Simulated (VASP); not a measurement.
## Ga₂PN: geometry relaxation (part 1 of 5)

- system: Ga₂PN (P1, 8 atoms in the cell)
- method: Kohn-Sham DFT of a periodic cell, PBE, VASP PAW PBE potentials, recommended, no spin polarisation (VASP 6.6.1)

The structure was built on a prototype by a generator; it need not be a known phase.

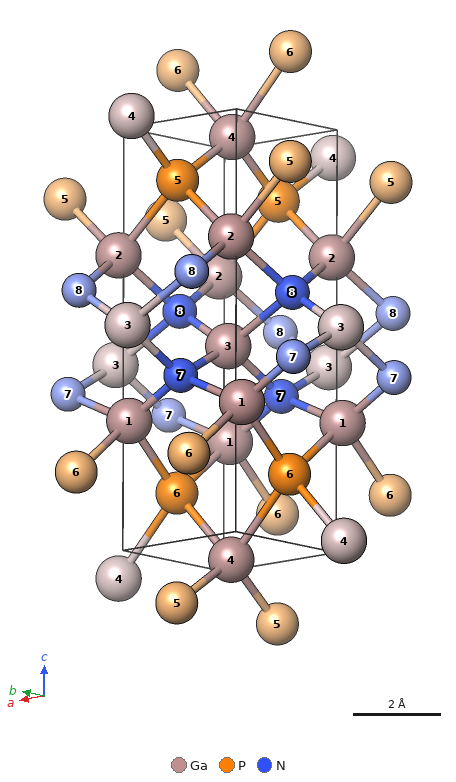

The structure as given in the input (ball-and-stick view of the cell of the calculation, set on other vectors, seen at an oblique angle; neighbours outside the cell are drawn fainter; atoms are numbered from 1 in the order of the input).

Key numbers

- outcome: converged
- space group (tolerance 0.01 Å): P1 (1) → C2 (5)
- electrons treated: 72
- free energy: −41.0191 eV
- Fermi energy: 5.539 eV
- gap on the k-point mesh: 0.42 eV
- pressure: −0.04 GPa
- final volume: 126.89 Å³
- largest force (length of the vector) at the end: 0.015 eV/Å
- final cell: a = 3.586 Å, b = 3.587 Å, c = 9.865 Å, α = 89.99°, β = 90.01°, γ = 90.04°
- hardware: 4 threads of Intel Xeon @ 2.50GHz (Skylake/Cascade Lake), 64 GiB of memory available, shared host
- wall time: 12 min (CPU time 46 min)
- peak memory: 0.29 GiB

INCAR
```
ALGO = Fast ; EDIFF = 1E-5
EDIFFG = -0.03 ; ENCUT = 520
GGA = PE ; IBRION = 2
ISIF = 3 ; ISMEAR = 0
ISYM = 0 ; KPAR = 4
LASPH = True ; LCHARG = False
LREAL = Auto ; LWAVE = False
NELM = 80 ; NSW = 110
PREC = Normal ; SIGMA = 0.15
```

KPOINTS
```
k-points
0
Gamma
  6 6 3
```

POSCAR
```
Ga2PN
1.0
    3.5601296900      0.0301978000     -0.0058472600
    0.0301978000      3.5087546400      0.0065515700
   -0.0161037800      0.0180434900      9.9649606600
Ga P N
4 2 2
Direct
    0.9749764600      0.0317354700      0.3062406100
    0.9866027700      0.9432207500      0.7013164200
    0.4819821100      0.4682497800      0.4882301700
    0.4676037500      0.4865145000      0.9827788200
    0.9809929400      0.4622228300      0.8561129800
    0.4811010000      0.0144724600      0.1607780600
    0.9846324900      0.4965167700      0.3927057500
    0.5045742100      0.0570583700      0.5878111800
```

Launched with:
```bash
cat potpaw_PBE.64/Ga_d/POTCAR potpaw_PBE.64/P/POTCAR potpaw_PBE.64/N/POTCAR > POTCAR
mpirun -np 4 vasp_std > vasp.out
```

OSZICAR
```
N       E                     dE             d eps       ncg     rms          rms(c)
DAV:   1     0.716485469301E+03    0.71649E+03   -0.33756E+04  5059   0.279E+03
DAV:   2     0.899225659620E+02   -0.62656E+03   -0.60918E+03  5104   0.666E+02
DAV:   3    -0.335588246695E+02   -0.12348E+03   -0.11953E+03  5595   0.204E+02
DAV:   4    -0.440780710914E+02   -0.10519E+02   -0.10424E+02  6450   0.589E+01
DAV:   5    -0.443620888218E+02   -0.28402E+00   -0.28319E+00  6224   0.980E+00    0.132E+01
RMM:   6    -0.393752934226E+02    0.49868E+01   -0.18130E+01  6038   0.169E+01    0.559E+00
RMM:   7    -0.393558859019E+02    0.19408E-01   -0.25755E+00  6624   0.755E+00    0.378E+00
RMM:   8    -0.393482338745E+02    0.76520E-02   -0.48689E-01  6607   0.295E+00    0.123E+00
RMM:   9    -0.393501206908E+02   -0.18868E-02   -0.11565E-01  7384   0.154E+00    0.334E-01
RMM:  10    -0.393522009543E+02   -0.20803E-02   -0.31874E-02  6530   0.672E-01    0.200E-01
RMM:  11    -0.393529049369E+02   -0.70398E-03   -0.94712E-03  6198   0.450E-01    0.108E-01
RMM:  12    -0.393529198722E+02   -0.14935E-04   -0.39396E-03  6423   0.260E-01    0.516E-02
RMM:  13    -0.393530408402E+02   -0.12097E-03   -0.12767E-03  6028   0.134E-01    0.239E-02
RMM:  14    -0.393530815913E+02   -0.40751E-04   -0.42274E-04  4945   0.709E-02    0.639E-03
RMM:  15    -0.393530950364E+02   -0.13445E-04   -0.15919E-04  4329   0.440E-02    0.910E-03
RMM:  16    -0.393531016348E+02   -0.65984E-05   -0.70711E-05  3868   0.291E-02
   1 F= -.39353102E+02 E0= -.39348367E+02  d E =-.393531E+02
       N       E                     dE             d eps       ncg     rms          rms(c)
DAV:   1    -0.339125429982E+02    0.54406E+01   -0.90588E+02  5124   0.318E+02    0.188E+01
RMM:   2    -0.387739939050E+02   -0.48615E+01   -0.10754E+02  6182   0.830E+01    0.629E+00
RMM:   3    -0.404387175498E+02   -0.16647E+01   -0.25235E+01  6796   0.371E+01    0.552E+00
RMM:   4    -0.404686005885E+02   -0.29883E-01   -0.48881E+00  6710   0.149E+01    0.230E+00
RMM:   5    -0.404366074525E+02    0.31993E-01   -0.12548E+00  6425   0.843E+00    0.596E-01
RMM:   6    -0.404688590254E+02   -0.32252E-01   -0.38722E-01  7264   0.366E+00    0.452E-01
RMM:   7    -0.404710929311E+02   -0.22339E-02   -0.35995E-02  7029   0.118E+00    0.241E-01
RMM:   8    -0.404714620647E+02   -0.36913E-03   -0.10673E-02  6544   0.697E-01    0.770E-02
RMM:   9    -0.404718149875E+02   -0.35292E-03   -0.42020E-03  7390   0.355E-01    0.287E-02
RMM:  10    -0.404719004795E+02   -0.85492E-04   -0.10213E-03  6653   0.139E-01    0.145E-02
RMM:  11    -0.404719344853E+02   -0.34006E-04   -0.37318E-04  5391   0.767E-02    0.695E-03
RMM:  12    -0.404719474683E+02   -0.12983E-04   -0.14521E-04  4221   0.473E-02    0.304E-03
RMM:  13    -0.404719538054E+02   -0.63371E-05   -0.66102E-05  3767   0.299E-02
   2 F= -.40471954E+02 E0= -.40470021E+02  d E =-.111885E+01
       N       E                     dE             d eps       ncg     rms          rms(c)
DAV:   1    -0.407136519242E+02   -0.24170E+00   -0.80457E+01  5037   0.570E+01    0.510E+00
RMM:   2    -0.405926276912E+02    0.12102E+00   -0.44740E+00  6138   0.169E+01    0.222E+00
RMM:   3    -0.406206632516E+02   -0.28036E-01   -0.15489E+00  6770   0.780E+00    0.917E-01
RMM:   4    -0.406389543119E+02   -0.18291E-01   -0.29573E-01  7272   0.348E+00    0.827E-01
RMM:   5    -0.406385942520E+02    0.36006E-03   -0.45334E-02  7028   0.142E+00    0.437E-01
RMM:   6    -0.406372717035E+02    0.13225E-02   -0.11563E-02  6370   0.825E-01    0.907E-02
RMM:   7    -0.406375324173E+02   -0.26071E-03   -0.46720E-03  7263   0.407E-01    0.480E-02
RMM:   8    -0.406375769053E+02   -0.44488E-04   -0.81709E-04  6513   0.148E-01    0.396E-02
RMM:   9    -0.406375895580E+02   -0.12653E-04   -0.21624E-04  5665   0.746E-02    0.179E-02
RMM:  10    -0.406375942843E+02   -0.47263E-05   -0.84125E-05  4163   0.499E-02
   3 F= -.40637594E+02 E0= -.40635694E+02  d E =-.128449E+01
       N       E                     dE             d eps       ncg     rms          rms(c)
DAV:   1    -0.416889979263E+02   -0.10514E+01   -0.67770E+01  6160   0.650E+01    0.739E+00
RMM:   2    -0.409921446975E+02    0.69685E+00   -0.57818E+00  6011   0.202E+01    0.330E+00
RMM:   3    -0.408829984494E+02    0.10915E+00   -0.18214E+00  6207   0.947E+00    0.935E-01
RMM:   4    -0.409136228899E+02   -0.30624E-01   -0.58372E-01  7191   0.458E+00    0.828E-01
RMM:   5    -0.409195575200E+02   -0.59346E-02   -0.75791E-02  7461   0.158E+00    0.726E-01
RMM:   6    -0.409180067218E+02    0.15508E-02   -0.15259E-02  6252   0.793E-01    0.528E-01
RMM:   7    -0.409165018080E+02    0.15049E-02   -0.48012E-03  6278   0.547E-01    0.135E-01
RMM:   8    -0.409165502766E+02   -0.48469E-04   -0.20170E-03  7001   0.235E-01    0.194E-02
RMM:   9    -0.409165704195E+02   -0.20143E-04   -0.25653E-04  6117   0.103E-01    0.132E-02
RMM:  10    -0.409165825389E+02   -0.12119E-04   -0.11634E-04  5037   0.594E-02    0.253E-02
RMM:  11    -0.409165795797E+02    0.29592E-05   -0.29700E-05  3659   0.395E-02
   4 F= -.40916580E+02 E0= -.40916212E+02  d E =-.278985E+00
       N       E                     dE             d eps       ncg     rms          rms(c)
DAV:   1    -0.409351262039E+02   -0.18544E-01   -0.12885E+00  6802   0.989E+00    0.950E-01
RMM:   2    -0.409222892158E+02    0.12837E-01   -0.89314E-02  5947   0.251E+00    0.445E-01
RMM:   3    -0.409198073502E+02    0.24819E-02   -0.30309E-02  6101   0.128E+00    0.100E-01
RMM:   4    -0.409202101849E+02   -0.40283E-03   -0.88222E-03  7069   0.585E-01    0.886E-02
RMM:   5    -0.409203227194E+02   -0.11253E-03   -0.11802E-03  7231   0.203E-01    0.812E-02
RMM:   6    -0.409203287465E+02   -0.60271E-05   -0.49807E-04  5843   0.172E-01    0.732E-02
RMM:   7    -0.409202817309E+02    0.47016E-04   -0.94250E-05  5341   0.739E-02    0.240E-02
RMM:   8    -0.409202780043E+02    0.37266E-05   -0.59377E-05  4258   0.509E-02
   5 F= -.40920278E+02 E0= -.40920060E+02  d E =-.282684E+00
       N       E                     dE             d eps       ncg     rms          rms(c)
DAV:   1    -0.409687637496E+02   -0.48482E-01   -0.13960E+01  5450   0.261E+01    0.188E+00
RMM:   2    -0.409651351607E+02    0.36286E-02   -0.81645E-01  6136   0.830E+00    0.922E-01
RMM:   3    -0.409693616704E+02   -0.42265E-02   -0.27493E-01  6364   0.398E+00    0.248E-01
RMM:   4    -0.409753966533E+02   -0.60350E-02   -0.87129E-02  7204   0.180E+00    0.172E-01
RMM:   5    -0.409762965938E+02   -0.89994E-03   -0.12112E-02  7426   0.662E-01    0.121E-01
RMM:   6    -0.409762484112E+02    0.48183E-04   -0.19087E-03  6170   0.342E-01    0.350E-02
RMM:   7    -0.409762919470E+02   -0.43536E-04   -0.81181E-04  7295   0.169E-01    0.141E-02
RMM:   8    -0.409762971479E+02   -0.52009E-05   -0.13065E-04  5354   0.664E-02    0.961E-03
RMM:   9    -0.409762986668E+02   -0.15188E-05   -0.34235E-05  3581   0.377E-02
   6 F= -.40976299E+02 E0= -.40976092E+02  d E =-.560207E-01
       N       E                     dE             d eps       ncg     rms          rms(c)
DAV:   1    -0.409783688842E+02   -0.20717E-02   -0.49254E-01  5976   0.468E+00    0.352E-01
RMM:   2    -0.409778544747E+02    0.51441E-03   -0.22976E-02  6102   0.136E+00    0.177E-01
RMM:   3    -0.409778731628E+02   -0.18688E-04   -0.90107E-03  6362   0.698E-01    0.449E-02
RMM:   4    -0.409780626908E+02   -0.18953E-03   -0.27522E-03  7114   0.329E-01    0.395E-02
RMM:   5    -0.409780970017E+02   -0.34311E-04   -0.43625E-04  6963   0.124E-01    0.315E-02
RMM:   6    -0.409780922773E+02    0.47244E-05   -0.90128E-05  5230   0.790E-02
   7 F= -.40978092E+02 E0= -.40977880E+02  d E =-.578143E-01
       N       E                     dE             d eps       ncg     rms          rms(c)
DAV:   1    -0.409874135274E+02   -0.93165E-02   -0.34992E+00  5066   0.121E+01    0.762E-01
RMM:   2    -0.409900946121E+02   -0.26811E-02   -0.16078E-01  6255   0.353E+00    0.381E-01
RMM:   3    -0.409920424355E+02   -0.19478E-02   -0.60528E-02  6755   0.170E+00    0.103E-01
RMM:   4    -0.409929264913E+02   -0.88406E-03   -0.13107E-02  6963   0.762E-01    0.859E-02
RMM:   5    -0.409930965302E+02   -0.17004E-03   -0.26790E-03  7394   0.315E-01    0.579E-02
RMM:   6    -0.409930853356E+02    0.11195E-04   -0.36002E-04  6069   0.149E-01    0.208E-02
RMM:   7    -0.409930884958E+02   -0.31602E-05   -0.16485E-04  5805   0.803E-02    0.682E-03
RMM:   8    -0.409930894121E+02   -0.91630E-06   -0.32641E-05  3455   0.431E-02
   8 F= -.40993089E+02 E0= -.40992843E+02  d E =-.149971E-01
       N       E                     dE             d eps       ncg     rms          rms(c)
DAV:   1    -0.409944981016E+02   -0.14096E-02   -0.84650E-01  5510   0.589E+00    0.374E-01
RMM:   2    -0.409948866729E+02   -0.38857E-03   -0.35214E-02  6216   0.161E+00    0.185E-01
RMM:   3    -0.409952853015E+02   -0.39863E-03   -0.13855E-02  6798   0.802E-01    0.520E-02
RMM:   4    -0.409954811340E+02   -0.19583E-03   -0.29364E-03  6861   0.363E-01    0.450E-02
RMM:   5    -0.409955228132E+02   -0.41679E-04   -0.62452E-04  7228   0.152E-01    0.323E-02
RMM:   6    -0.409955177848E+02    0.50284E-05   -0.88118E-05  5253   0.744E-02
   9 F= -.40995518E+02 E0= -.40995244E+02  d E =-.174255E-01
       N       E                     dE             d eps       ncg     rms          rms(c)
DAV:   1    -0.410214302047E+02   -0.25907E-01   -0.26891E+00  5522   0.129E+01    0.116E+00
RMM:   2    -0.410066437731E+02    0.14786E-01   -0.18527E-01  6090   0.383E+00    0.558E-01
RMM:   3    -0.410043596914E+02    0.22841E-02   -0.68275E-02  6189   0.193E+00    0.122E-01
RMM:   4    -0.410056874330E+02   -0.13277E-02   -0.20599E-02  7059   0.879E-01    0.112E-01
RMM:   5    -0.410059163822E+02   -0.22895E-03   -0.27315E-03  7410   0.308E-01    0.931E-02
RMM:   6    -0.410058552597E+02    0.61123E-04   -0.90491E-04  5886   0.246E-01    0.525E-02
RMM:   7    -0.410058180425E+02    0.37217E-04   -0.15793E-04  5993   0.940E-02    0.197E-02
RMM:   8    -0.410058150807E+02    0.29618E-05   -0.82791E-05  4927   0.626E-02
  10 F= -.41005815E+02 E0= -.41005614E+02  d E =-.102973E-01
       N       E                     dE             d eps       ncg     rms          rms(c)
DAV:   1    -0.410074577523E+02   -0.16397E-02   -0.12223E-01  5997   0.277E+00    0.239E-01
RMM:   2    -0.410068218628E+02    0.63589E-03   -0.79122E-03  6094   0.780E-01    0.116E-01
RMM:   3    -0.410067064029E+02    0.11546E-03   -0.28299E-03  6213   0.389E-01    0.251E-02
RMM:   4    -0.410067596708E+02   -0.53268E-04   -0.83157E-04  6957   0.179E-01    0.215E-02
RMM:   5    -0.410067674724E+02   -0.78015E-05   -0.10572E-04  4659   0.657E-02    0.163E-02
RMM:   6    -0.410067663032E+02    0.11692E-05   -0.24883E-05  3012   0.459E-02
  11 F= -.41006766E+02 E0= -.41006577E+02  d E =-.112485E-01
       N       E                     dE             d eps       ncg     rms          rms(c)
DAV:   1    -0.410103035106E+02   -0.35360E-02   -0.48492E-01  5593   0.553E+00    0.490E-01
RMM:   2    -0.410075972077E+02    0.27063E-02   -0.32467E-02  6086   0.159E+00    0.236E-01
RMM:   3    -0.410071383771E+02    0.45883E-03   -0.11771E-02  6186   0.796E-01    0.506E-02
RMM:   4    -0.410073614736E+02   -0.22310E-03   -0.34862E-03  7081   0.363E-01    0.455E-02
RMM:   5    -0.410073991863E+02   -0.37713E-04   -0.45740E-04  6778   0.129E-01    0.380E-02
RMM:   6    -0.410073914261E+02    0.77603E-05   -0.15419E-04  5605   0.101E-01    0.207E-02
RMM:   7    -0.410073858265E+02    0.55996E-05   -0.24378E-05  3162   0.403E-02
  12 F= -.41007386E+02 E0= -.41007221E+02  d E =-.118680E-01
       N       E                     dE             d eps       ncg     rms          rms(c)
DAV:   1    -0.410069432241E+02    0.44820E-03   -0.20358E+00  5151   0.812E+00    0.372E-01
RMM:   2    -0.410108682689E+02   -0.39250E-02   -0.63677E-02  6402   0.220E+00    0.184E-01
RMM:   3    -0.410128149236E+02   -0.19467E-02   -0.26752E-02  7287   0.106E+00    0.735E-02
RMM:   4    -0.410131064835E+02   -0.29156E-03   -0.41408E-03  6884   0.451E-01    0.576E-02
RMM:   5    -0.410131521391E+02   -0.45656E-04   -0.10113E-03  7418   0.203E-01    0.290E-02
RMM:   6    -0.410131593765E+02   -0.72374E-05   -0.16892E-04  5783   0.800E-02    0.100E-02
RMM:   7    -0.410131601441E+02   -0.76758E-06   -0.42885E-05  3920   0.530E-02
  13 F= -.41013160E+02 E0= -.41012936E+02  d E =-.577432E-02
       N       E                     dE             d eps       ncg     rms          rms(c)
DAV:   1    -0.410134262414E+02   -0.26686E-03   -0.26307E-01  5765   0.288E+00    0.132E-01
RMM:   2    -0.410138474131E+02   -0.42117E-03   -0.70506E-03  6413   0.713E-01    0.667E-02
RMM:   3    -0.410140451433E+02   -0.19773E-03   -0.29805E-03  7231   0.350E-01    0.267E-02
RMM:   4    -0.410140778186E+02   -0.32675E-04   -0.45731E-04  6781   0.151E-01    0.217E-02
RMM:   5    -0.410140823218E+02   -0.45032E-05   -0.10866E-04  5187   0.681E-02    0.109E-02
RMM:   6    -0.410140818645E+02    0.45730E-06   -0.17464E-05  2873   0.389E-02
  14 F= -.41014082E+02 E0= -.41013831E+02  d E =-.669604E-02
       N       E                     dE             d eps       ncg     rms          rms(c)
DAV:   1    -0.410114741206E+02    0.26082E-02   -0.10449E+00  5108   0.579E+00    0.264E-01
RMM:   2    -0.410134635715E+02   -0.19895E-02   -0.31911E-02  6471   0.154E+00    0.132E-01
RMM:   3    -0.410144000987E+02   -0.93653E-03   -0.13137E-02  7291   0.735E-01    0.533E-02
RMM:   4    -0.410145382572E+02   -0.13816E-03   -0.19688E-03  6887   0.311E-01    0.419E-02
RMM:   5    -0.410145576381E+02   -0.19381E-04   -0.48327E-04  7317   0.140E-01    0.197E-02
RMM:   6    -0.410145608767E+02   -0.32387E-05   -0.81102E-05  4747   0.560E-02
  15 F= -.41014561E+02 E0= -.41014250E+02  d E =-.717505E-02
       N       E                     dE             d eps       ncg     rms          rms(c)
DAV:   1    -0.410345077553E+02   -0.19950E-01   -0.26252E+00  6738   0.133E+01    0.118E+00
RMM:   2    -0.410158930960E+02    0.18615E-01   -0.16687E-01  5855   0.364E+00    0.561E-01
RMM:   3    -0.410139622459E+02    0.19309E-02   -0.75360E-02  6176   0.208E+00    0.122E-01
RMM:   4    -0.410151980029E+02   -0.12358E-02   -0.22823E-02  6906   0.932E-01    0.997E-02
RMM:   5    -0.410154769000E+02   -0.27890E-03   -0.34641E-03  7255   0.359E-01    0.803E-02
RMM:   6    -0.410154380494E+02    0.38851E-04   -0.91157E-04  5999   0.253E-01    0.410E-02
RMM:   7    -0.410154240879E+02    0.13961E-04   -0.28173E-04  6588   0.109E-01    0.159E-02
RMM:   8    -0.410154216712E+02    0.24167E-05   -0.69654E-05  4786   0.583E-02
  16 F= -.41015422E+02 E0= -.41015020E+02  d E =-.860794E-03
       N       E                     dE             d eps       ncg     rms          rms(c)
DAV:   1    -0.410193838291E+02   -0.39597E-02   -0.42481E-01  6554   0.518E+00    0.482E-01
RMM:   2    -0.410162251985E+02    0.31586E-02   -0.26546E-02  5852   0.143E+00    0.231E-01
RMM:   3    -0.410158699671E+02    0.35523E-03   -0.12231E-02  6254   0.804E-01    0.515E-02
RMM:   4    -0.410160715692E+02   -0.20160E-03   -0.35243E-03  6889   0.369E-01    0.436E-02
RMM:   5    -0.410161165399E+02   -0.44971E-04   -0.53561E-04  6968   0.139E-01    0.347E-02
```

(Continued in part 2 of 5.)

Follow-up:

The output of the VASP run above holds a warning:

```
You have a (more or less) 'small supercell' and for smaller cells
it is recommended to use the reciprocal-space projection scheme!
The real-space optimization is not efficient for small cells and it
is also less accurate ...
Therefore, set LREAL=.FALSE. in the INCAR file.
```

LREAL = Auto evaluates the projectors on a real-space grid. That approximation is meant to save time in large cells, and LREAL = .FALSE. avoids its error.

So the calculation was run again with this line in the INCAR, and nothing else changed:

```
LREAL = .FALSE.
```

The warning no longer appears.

|  | first run | second run |
| --- | --- | --- |
| energy per atom, σ → 0 (eV) | -5.1274 | -5.1277 |
| relaxed volume per atom (Å³) | 15.86 | 15.86 |
| relaxed length of the first cell vector (Å) | 3.586 | 3.586 |
| relaxed length of the second cell vector (Å) | 3.587 | 3.586 |
| relaxed length of the third cell vector (Å) | 9.865 | 9.866 |
| gap on the k mesh (eV) | 0.42 | 0.43 |

Here the values hardly move, which could only be known by checking.

Both runs used VASP 6.6.1, the later one in a build with local bug fixes. The second took 14 min on one core of an Intel Xeon 6975P-C, on a shared host.
